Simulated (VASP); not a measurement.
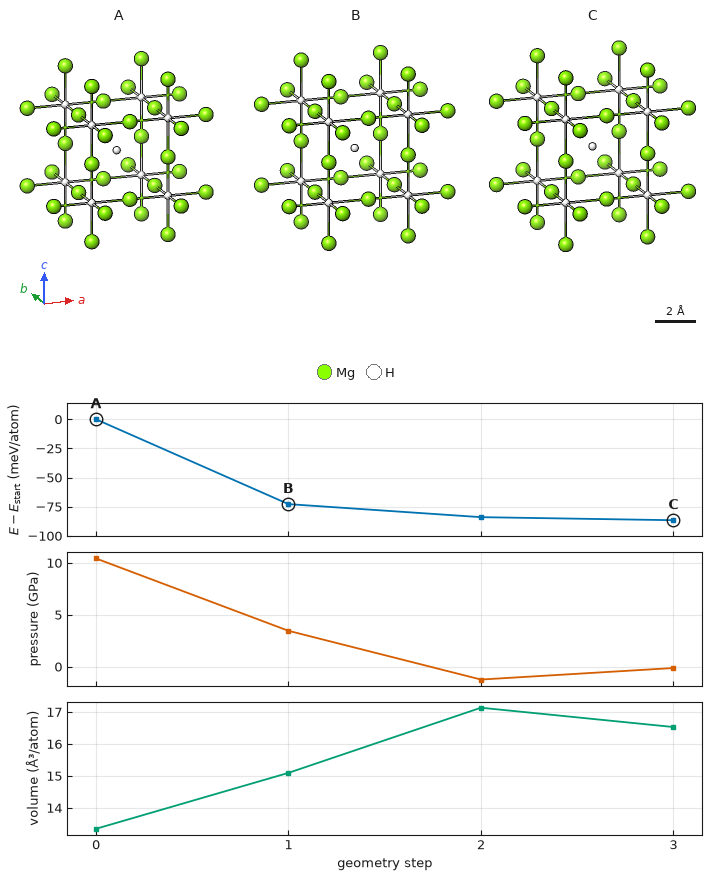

Frames of a relaxation of a crystal of Mg$_{3}$H$_{2}$ (a generated structure, set up in Pm-3m), marked on the history of the run. A ball-and-stick model of the cell of the calculation, seen slightly off an axis.

The run lets cell and atoms move.

Method: VASP 6.6.1, Kohn-Sham DFT of a periodic cell, PBE, VASP PAW PBE potentials, recommended.

Input file:
```
  PREC = Accurate
  ENCUT = 600
  EDIFF = 1E-6
  ISMEAR = 0
  SIGMA = 0.1
  LREAL = False
  LASPH = True
  NELM = 100
  ALGO = Normal
  ISIF = 3
  LWAVE = False
  LCHARG = False
  GGA = PE
  IBRION = 2
  NSW = 90
  EDIFFG = -0.04
```

Run as
```bash
cat potpaw_PBE.64/Mg/POTCAR potpaw_PBE.64/H/POTCAR > POTCAR
mpirun -np 1 vasp_std > vasp.out
```

### Describe the path.

No atom moves by more than 0.005 Å relative to the cell. Cell: a = b = c 4.056 → 4.356 Å (+7.4 %). Volume +23.8 %. Some distances before and after: H–Mg 2.028 → 2.178 Å. The space group stays Pm-3m (No. 221). Over 3 geometry steps the energy falls by 86.5 meV per atom. All forces vanish by symmetry, so only the cell relaxes. Pressure: 10.43 GPa at the start and −0.12 GPa at the end. The volume changes by over a tenth within one run on a fixed set of plane waves, so the end point should be relaxed again from the new cell. From step 0 to 1: volume +13.1 %, energy −72.7 meV per atom. From step 1 to 3: volume +9.5 %, energy −13.8 meV per atom.

| step | E − E(0), meV/atom | pressure, GPa | volume, Å³/atom |
| --- | --- | --- | --- |
| 0 | 0.00 | 10.43 | 13.348 |
| 1 | -72.73 | 3.46 | 15.097 |
| 2 | -83.90 | -1.23 | 17.135 |
| 3 | -86.53 | -0.12 | 16.531 |

Time and hardware: the PBE cell relaxation behind this (5 atoms in its input) took 34 s of wall time on one MPI rank of Intel Xeon Platinum 8175M (Skylake/Cascade Lake). The host was shared, so the time is rough.

A closer look at the VASP input:

There is a warning in the output of the VASP run above:

```
Your highest band is occupied at some k-points! Unless you are
performing a calculation for an insulator or semiconductor, without
unoccupied bands, you have included TOO FEW BANDS!! Please increase
the parameter NBANDS in file INCAR to ensure that the highest band
is unoccupied at all k-points. It is always recommended to include
a few unoccupied bands to accelerate the convergence of
molecular-dynamics runs (even for insulators or semiconductors),
since the presence of unoccupied bands improves wavefunction
prediction and helps to suppress 'band-crossings'.
```

With 8 bands the highest one wasn't always empty. A run without an empty band can't tell whether further states should be occupied, and if they should, its results are off.

The run was repeated with this line in the INCAR, all else as before:

```
NBANDS = 14
```

The warning no longer appears.

|  | first run | second run |
| --- | --- | --- |
| relaxed volume per atom (Å³) | 16.53 | 16.53 |
| relaxed length of the first cell vector (Å) | 4.356 | 4.356 |

Here the values hardly move, which could only be known by checking.

Both runs used VASP 6.6.1, the later one in a build with local bug fixes. The second took 31 s on one core of an Intel Xeon Platinum 8375C, on a shared host.
